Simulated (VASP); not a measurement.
**Geometry relaxation, with input and output: HfScBr$_{3}$ (part 3 of 3)**

The same run, continued: HfScBr$_{3}$ (Pm-3m, 5 atoms in the cell); Kohn-Sham DFT of a periodic cell, PBE, VASP PAW PBE potentials, recommended, no spin polarisation (VASP 6.6.1); cutoff 600 eV, 8×8×8 k-mesh, Gaussian smearing of 0.1 eV. The structure was made by swapping elements on the sites of another compound; it need not be a known phase. It belongs to a series of runs on one base structure; here: species swapped into the Sc3InB type (Pm-3m, No. 221).

Geometry of the input (Å; fractional positions):
```
5.3242  0.0000  0.0000
0.0000  5.3242  0.0000
0.0000  0.0000  5.3242
Hf 0.0000  0.0000  0.0000
Sc 0.5000  0.5000  0.5000
Br 0.0000  0.5000  0.5000
Br 0.5000  0.0000  0.5000
Br 0.5000  0.5000  0.0000
```

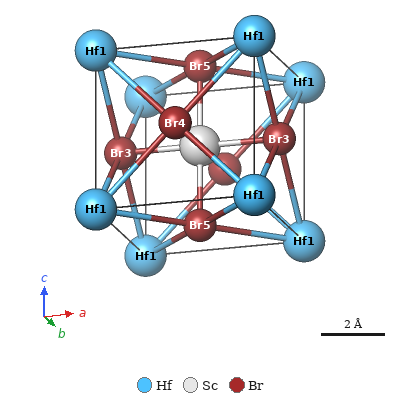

The geometry at step 2, counting from 0 (ball-and-stick view of the cell of the calculation, seen at an oblique angle; atoms are numbered from 1 in the order of the input).

Parts of OUTCAR, continued
```
  FORCE on cell =-STRESS in cart. coord.  units (eV):
  Direction    XX          YY          ZZ          XY          YZ          ZX
  --------------------------------------------------------------------------------------
  Ewald    -761.95033  -761.95033  -761.95033     0.00000     0.00000     0.00000
  Hartree   246.80386   246.80386   246.80386    -0.00000    -0.00000    -0.00000
  E(xc)    -169.17266  -169.17266  -169.17266     0.00000     0.00000     0.00000
  Local     -97.21364   -97.21364   -97.21364     0.00000     0.00000    -0.00000
  n-local    60.70306    62.02028    60.68714    -0.84763    -1.48973    -0.65529
  augment    28.01598    28.01598    28.01598     0.00000     0.00000     0.00000
  Kinetic   540.23293   546.55654   548.94146    -4.06855    -2.92090    -2.12166
  Fock        0.00000     0.00000     0.00000     0.00000     0.00000     0.00000
  -------------------------------------------------------------------------------------
  Total        0.0732940      0.0732940      0.0732940     -0.0000000      0.0000000      0.0000000
  in kB        0.7914090      0.7914090      0.7914090     -0.0000000      0.0000000      0.0000000
  external PRESSURE =       0.7914090 kB  Pullay stress =       0.0000000 kB

 VOLUME and BASIS-vectors are now :
 -----------------------------------------------------------------------------
  energy-cutoff  :      600.00
  volume of cell :      148.38
      direct lattice vectors                 reciprocal lattice vectors
     5.294106352 -0.000000000  0.000000000     0.188889292  0.000000000 -0.000000000
    -0.000000000  5.294106352 -0.000000000     0.000000000  0.188889292 -0.000000000
     0.000000000  0.000000000  5.294106352    -0.000000000  0.000000000  0.188889292

 POSITION                                       TOTAL-FORCE (eV/Angst)
 -----------------------------------------------------------------------------------
      0.00000      0.00000      0.00000        -0.000000     -0.000000      0.000000
      2.64705      2.64705      2.64705         0.000000      0.000000      0.000000
      0.00000      2.64705      2.64705        -0.000000     -0.000000      0.000000
      2.64705      0.00000      2.64705        -0.000000     -0.000000      0.000000
      2.64705      2.64705     -0.00000        -0.000000     -0.000000      0.000000
 -----------------------------------------------------------------------------------
    total drift:                                0.000000     -0.000000     -0.000000

  FREE ENERGIE OF THE ION-ELECTRON SYSTEM (eV)
  ---------------------------------------------------
  free  energy   TOTEN  =       -21.8307844308 eV

  energy  without entropy=      -21.7855973736  energy(sigma->0) =      -21.80819090

--------------------------------------- Ionic step        4  -------------------------------------------

 number of electron      41.9999996 magnetization

 Free energy of the ion-electron system (eV)
  ---------------------------------------------------
  Ewald energy   TEWEN  =     -2284.72310817
  -Hartree energ DENC   =      -740.97837086
  -exchange      EXHF   =         0.00000000
  -V(xc)+E(xc)   XCENC  =        99.48189284
  PAW double counting   =      3051.83541916    -3017.38623540
  entropy T*S    EENTRO =        -0.04531605
  eigenvalues    EBANDS =      -516.55625179
  Solvation  Ediel_sol  =         0.00000000
  ext. energy  EPLUGINS =         0.00000000
  ---------------------------------------------------
  free energy    TOTEN  =       -21.83087632 eV

  energy without entropy =      -21.78556027  energy(sigma->0) =      -21.80821829

 E-fermi :   3.7400     XC(G=0):  -8.9491     alpha+bet : -7.7777

 val. band max:        3.7303657643   @ k =   0.2500   0.0000   0.0000
 cond. band min:       3.7487380442   @ k =   0.3750   0.2500   0.0000
 fundamental gap:      0.0183722799
 Fermi energy:         3.7399708748

 k-point     1 :       0.0000    0.0000    0.0000
  band No.  band energies     occupation
      1     -47.3109      2.00000
      2     -29.5399      2.00000
      3     -29.5399      2.00000
      4     -29.5399      2.00000
      5     -25.9799      2.00000
      6     -25.9799      2.00000
      7     -25.9799      2.00000
      8     -13.4001      2.00000
      9     -12.7773      2.00000
     10     -12.7773      2.00000
     11      -2.2990      2.00000
     12      -2.2990      2.00000
     13      -2.2990      2.00000
     14      -0.4110      2.00000
     15      -0.4110      2.00000
     16      -0.4110      2.00000
     17      -0.0928      2.00000
     18      -0.0928      2.00000
     19      -0.0928      2.00000
     20       1.4826      2.00000
     21       3.1344      2.00000
     22       3.1344      2.00000
     23       3.1344      2.00000
     24       3.3401      2.00000
     25       3.3401      2.00000

 k-point     2 :       0.1250    0.0000    0.0000
  band No.  band energies     occupation
      1     -47.3109      2.00000
      2     -29.5400      2.00000
      3     -29.5399      2.00000
      4     -29.5399      2.00000
      5     -25.9811      2.00000
      6     -25.9799      2.00000
      7     -25.9799      2.00000
      8     -13.3742      2.00000
      9     -12.7844      2.00000
     10     -12.7762      2.00000
     11      -2.3466      2.00000
     12      -2.2683      2.00000
     13      -2.2683      2.00000
     14      -0.4914      2.00000
     15      -0.4914      2.00000
     16      -0.4730      2.00000
     17      -0.4208      2.00000
     18      -0.1397      2.00000
     19      -0.1397      2.00000
     20       1.7704      2.00000
     21       3.1711      2.00000
     22       3.3076      2.00000
     23       3.3076      2.00000
     24       3.4061      2.00000
     25       3.4568      1.99994

 k-point     3 :       0.2500    0.0000    0.0000
  band No.  band energies     occupation
      1     -47.3109      2.00000
      2     -29.5402      2.00000
      3     -29.5399      2.00000
      4     -29.5399      2.00000
      5     -25.9838      2.00000
      6     -25.9798      2.00000
      7     -25.9798      2.00000
      8     -13.3070      2.00000
      9     -12.8058      2.00000
     10     -12.7736      2.00000
     11      -2.4380      2.00000
     12      -2.1827      2.00000
     13      -2.1827      2.00000
     14      -1.0280      2.00000
     15      -0.7182      2.00000
     16      -0.7182      2.00000
     17      -0.6113      2.00000
     18      -0.2060      2.00000
     19      -0.2060      2.00000
     20       2.3777      2.00000
     21       3.2762      2.00000
     22       3.5862      1.97033
     23       3.7252      1.16503
     24       3.7252      1.16498
     25       3.7304      1.10805

 k-point     4 :       0.3750    0.0000    0.0000
  band No.  band energies     occupation
      1     -47.3109      2.00000
      2     -29.5404      2.00000
      3     -29.5399      2.00000
      4     -29.5399      2.00000
      5     -25.9866      2.00000
      6     -25.9798      2.00000
      7     -25.9798      2.00000
      8     -13.2300      2.00000
      9     -12.8365      2.00000
     10     -12.7710      2.00000
     11      -2.4868      2.00000
     12      -2.0702      2.00000
     13      -2.0702      2.00000
     14      -1.5410      2.00000
     15      -0.9709      2.00000
     16      -0.9709      2.00000
     17      -0.7363      2.00000
     18      -0.2464      2.00000
     19      -0.2464      2.00000
     20       3.0347      2.00000
     21       3.4306      1.99999
     22       3.8609      0.08716
     23       3.9120      0.01496
     24       3.9988      0.00025
     25       4.1847      0.00000

 k-point     5 :       0.5000    0.0000    0.0000
  band No.  band energies     occupation
      1     -47.3109      2.00000
      2     -29.5405      2.00000
      3     -29.5399      2.00000
      4     -29.5399      2.00000
      5     -25.9877      2.00000
      6     -25.9798      2.00000
      7     -25.9798      2.00000
      8     -13.1931      2.00000
      9     -12.8541      2.00000
     10     -12.7699      2.00000
     11      -2.4854      2.00000
     12      -2.0091      2.00000
     13      -2.0091      2.00000
     14      -1.7511      2.00000
     15      -1.0872      2.00000
     16      -1.0872      2.00000
     17      -0.7849      2.00000
     18      -0.2602      2.00000
     19      -0.2602      2.00000
     20       3.3362      2.00000
     21       3.5487      1.99317
     22       3.7855      0.51962
     23       4.1084      0.00000
     24       4.1563      0.00000
     25       4.5131      0.00000

 [... the levels of 18 k-points are left out ...]

 k-point    24 :       0.5000    0.3750    0.1250
  band No.  band energies     occupation
      1     -47.3108      2.00000
      2     -29.5404      2.00000
      3     -29.5403      2.00000
      4     -29.5399      2.00000
      5     -25.9875      2.00000
      6     -25.9864      2.00000
      7     -25.9807      2.00000
      8     -13.0046      2.00000
      9     -12.8406      2.00000
     10     -12.8191      2.00000
     11      -3.0917      2.00000
     12      -2.4501      2.00000
     13      -1.8574      2.00000
     14      -1.7222      2.00000
     15      -1.5866      2.00000
     16      -1.3824      2.00000
     17      -0.5851      2.00000
     18      -0.5047      2.00000
     19       0.2558      2.00000
     20       3.0505      2.00000
     21       3.9155      0.01307
     22       3.9164      0.01257
     23       4.1999      0.00000
     24       4.3222      0.00000
     25       4.4584      0.00000

 [... further k-points ...]

------------------------ aborting loop because EDIFF is reached ----------------------------------------

  FORCE on cell =-STRESS in cart. coord.  units (eV):
  Direction    XX          YY          ZZ          XY          YZ          ZX
  --------------------------------------------------------------------------------------
  Ewald    -761.57506  -761.57506  -761.57506     0.00000    -0.00000     0.00000
  Hartree   246.98650   246.98650   246.98650    -0.00000    -0.00000    -0.00000
  E(xc)    -169.16206  -169.16206  -169.16206     0.00000    -0.00000    -0.00000
  Local     -97.54845   -97.54845   -97.54845    -0.00000     0.00000    -0.00000
  n-local    60.70501    62.01189    60.68459    -0.84119    -1.48343    -0.65089
  augment    28.02021    28.02021    28.02021     0.00000     0.00000     0.00000
  Kinetic   540.18021   546.49386   548.88092    -4.06097    -2.91249    -2.11852
  Fock        0.00000     0.00000     0.00000     0.00000     0.00000     0.00000
  -------------------------------------------------------------------------------------
  Total        0.0321965      0.0321965      0.0321965      0.0000000     -0.0000000      0.0000000
  in kB        0.3471356      0.3471356      0.3471356      0.0000000     -0.0000000      0.0000000
  external PRESSURE =       0.3471356 kB  Pullay stress =       0.0000000 kB

 VOLUME and BASIS-vectors are now :
 -----------------------------------------------------------------------------
  energy-cutoff  :      600.00
  volume of cell :      148.60
      direct lattice vectors                 reciprocal lattice vectors
     5.296715080 -0.000000000  0.000000000     0.188796260  0.000000000 -0.000000000
    -0.000000000  5.296715080 -0.000000000     0.000000000  0.188796260 -0.000000000
     0.000000000  0.000000000  5.296715080    -0.000000000  0.000000000  0.188796260

 POSITION                                       TOTAL-FORCE (eV/Angst)
 -----------------------------------------------------------------------------------
      0.00000      0.00000      0.00000        -0.000000     -0.000000      0.000000
      2.64836      2.64836      2.64836         0.000000      0.000000      0.000000
      0.00000      2.64836      2.64836        -0.000000     -0.000000      0.000000
      2.64836      0.00000      2.64836        -0.000000     -0.000000      0.000000
      2.64836      2.64836     -0.00000        -0.000000     -0.000000      0.000000
 -----------------------------------------------------------------------------------
    total drift:                                0.000000     -0.000000     -0.000000

  FREE ENERGIE OF THE ION-ELECTRON SYSTEM (eV)
  ---------------------------------------------------
  free  energy   TOTEN  =       -21.8308763189 eV

  energy  without entropy=      -21.7855602693  energy(sigma->0) =      -21.80821829

 reached required accuracy - stopping structural energy minimisation
```

CONTCAR
```
HfScBr3
   1.00000000000000
     5.2967150803231862   -0.0000000000000000    0.0000000000000000
    -0.0000000000000000    5.2967150803231862   -0.0000000000000000
     0.0000000000000000    0.0000000000000000    5.2967150803231862
  Hf              Sc              Br
     1     1     3
Direct
     0.0000000000000000    0.0000000000000000    0.0000000000000000
     0.5000000000000000    0.5000000000000000    0.5000000000000000
     0.0000000000000000    0.5000000000000000    0.5000000000000000
     0.5000000000000000    0.0000000000000000    0.5000000000000000
     0.5000000000000000    0.5000000000000000    0.0000000000000000

  0.00000000E+00  0.00000000E+00  0.00000000E+00
  0.00000000E+00  0.00000000E+00  0.00000000E+00
  0.00000000E+00  0.00000000E+00  0.00000000E+00
  0.00000000E+00  0.00000000E+00  0.00000000E+00
  0.00000000E+00  0.00000000E+00  0.00000000E+00
```

Trajectory as extended XYZ (Å, eV, eV/Å), 4 frames, from step=0 to step=3
```
5
Lattice="5.3242 0.0000 0.0000 0.0000 5.3242 0.0000 0.0000 0.0000 5.3242" Properties=species:S:1:pos:R:3:forces:R:3 step=0 energy=-21.83027
Hf    0.0000    0.0000    0.0000    0.0000   0.0000   0.0000
Sc    2.6621    2.6621    2.6621    0.0000   0.0000   0.0000
Br    0.0000    2.6621    2.6621    0.0000   0.0000   0.0000
Br    2.6621    0.0000    2.6621    0.0000   0.0000   0.0000
Br    2.6621    2.6621    0.0000    0.0000   0.0000   0.0000
5
Lattice="5.2845 -0.0000 0.0000 -0.0000 5.2845 -0.0000 0.0000 0.0000 5.2845" Properties=species:S:1:pos:R:3:forces:R:3 step=1 energy=-21.82989
Hf    0.0000    0.0000    0.0000    0.0000   0.0000   0.0000
Sc    2.6423    2.6423    2.6423    0.0000   0.0000   0.0000
Br    0.0000    2.6423    2.6423    0.0000   0.0000   0.0000
Br    2.6423    0.0000    2.6423    0.0000   0.0000   0.0000
Br    2.6423    2.6423    0.0000    0.0000   0.0000   0.0000
5
Lattice="5.2941 -0.0000 0.0000 -0.0000 5.2941 -0.0000 0.0000 0.0000 5.2941" Properties=species:S:1:pos:R:3:forces:R:3 step=2 energy=-21.83078
Hf    0.0000    0.0000    0.0000    0.0000   0.0000   0.0000
Sc    2.6471    2.6471    2.6471    0.0000   0.0000   0.0000
Br    0.0000    2.6471    2.6471    0.0000   0.0000   0.0000
Br    2.6471    0.0000    2.6471    0.0000   0.0000   0.0000
Br    2.6471    2.6471    0.0000    0.0000   0.0000   0.0000
5
Lattice="5.2967 -0.0000 0.0000 -0.0000 5.2967 -0.0000 0.0000 0.0000 5.2967" Properties=species:S:1:pos:R:3:forces:R:3 step=3 energy=-21.83088
Hf    0.0000    0.0000    0.0000    0.0000   0.0000   0.0000
Sc    2.6484    2.6484    2.6484    0.0000   0.0000   0.0000
Br    0.0000    2.6484    2.6484    0.0000   0.0000   0.0000
Br    2.6484    0.0000    2.6484    0.0000   0.0000   0.0000
Br    2.6484    2.6484    0.0000    0.0000   0.0000   0.0000
```

Key numbers

```tsv
quantity	value
outcome	converged
space group (tolerance 0.01 Å)	Pm-3m (221)
electrons treated	42
free energy	−21.8309 eV
Fermi energy	3.740 eV
gap on the k-point mesh	none (metallic)
pressure	0.03 GPa
final volume	148.60 Å³
largest force (length of the vector) at the end	under 0.001 eV/Å
final cell	a = 5.297 Å, b = 5.297 Å, c = 5.297 Å, α = 90.00°, β = 90.00°, γ = 90.00°
wall time	20 min
peak memory	0.48 GiB
```

Notes

Spin–orbit coupling is left out, which matters for Hf.

Hardware: one MPI rank of Intel Xeon Platinum 8488C (Sapphire Rapids). The host was shared with other jobs.

A closer look at the VASP input:

There is a warning in the output of the VASP run above:

```
Your highest band is occupied at some k-points! Unless you are
performing a calculation for an insulator or semiconductor, without
unoccupied bands, you have included TOO FEW BANDS!! Please increase
the parameter NBANDS in file INCAR to ensure that the highest band
is unoccupied at all k-points. It is always recommended to include
a few unoccupied bands to accelerate the convergence of
molecular-dynamics runs (even for insulators or semiconductors),
since the presence of unoccupied bands improves wavefunction
prediction and helps to suppress 'band-crossings'.
```

With 25 bands the highest one wasn't always empty. A run without an empty band can't tell whether further states should be occupied, and if they should, its results are off.

So the calculation was run again with this line in the INCAR, and nothing else changed:

```
NBANDS = 35
```

The warning no longer appears.

|  | first run | second run |
| --- | --- | --- |
| energy per atom, σ → 0 (eV) | -4.3616 | -4.3616 |
| relaxed volume per atom (Å³) | 29.72 | 29.76 |
| relaxed length of the first cell vector (Å) | 5.297 | 5.299 |

Here the values hardly move, which could only be known by checking.

Both runs used VASP 6.6.1, the later one in a build with local bug fixes. The second took 6.0 min on one core of an Intel Xeon 6975P-C, on a shared host.

The run was launched with:

```sh
cat potpaw_PBE.64/Hf_pv/POTCAR potpaw_PBE.64/Sc_sv/POTCAR potpaw_PBE.64/Br/POTCAR > POTCAR
mpirun -np 1 vasp_std > vasp.out
```
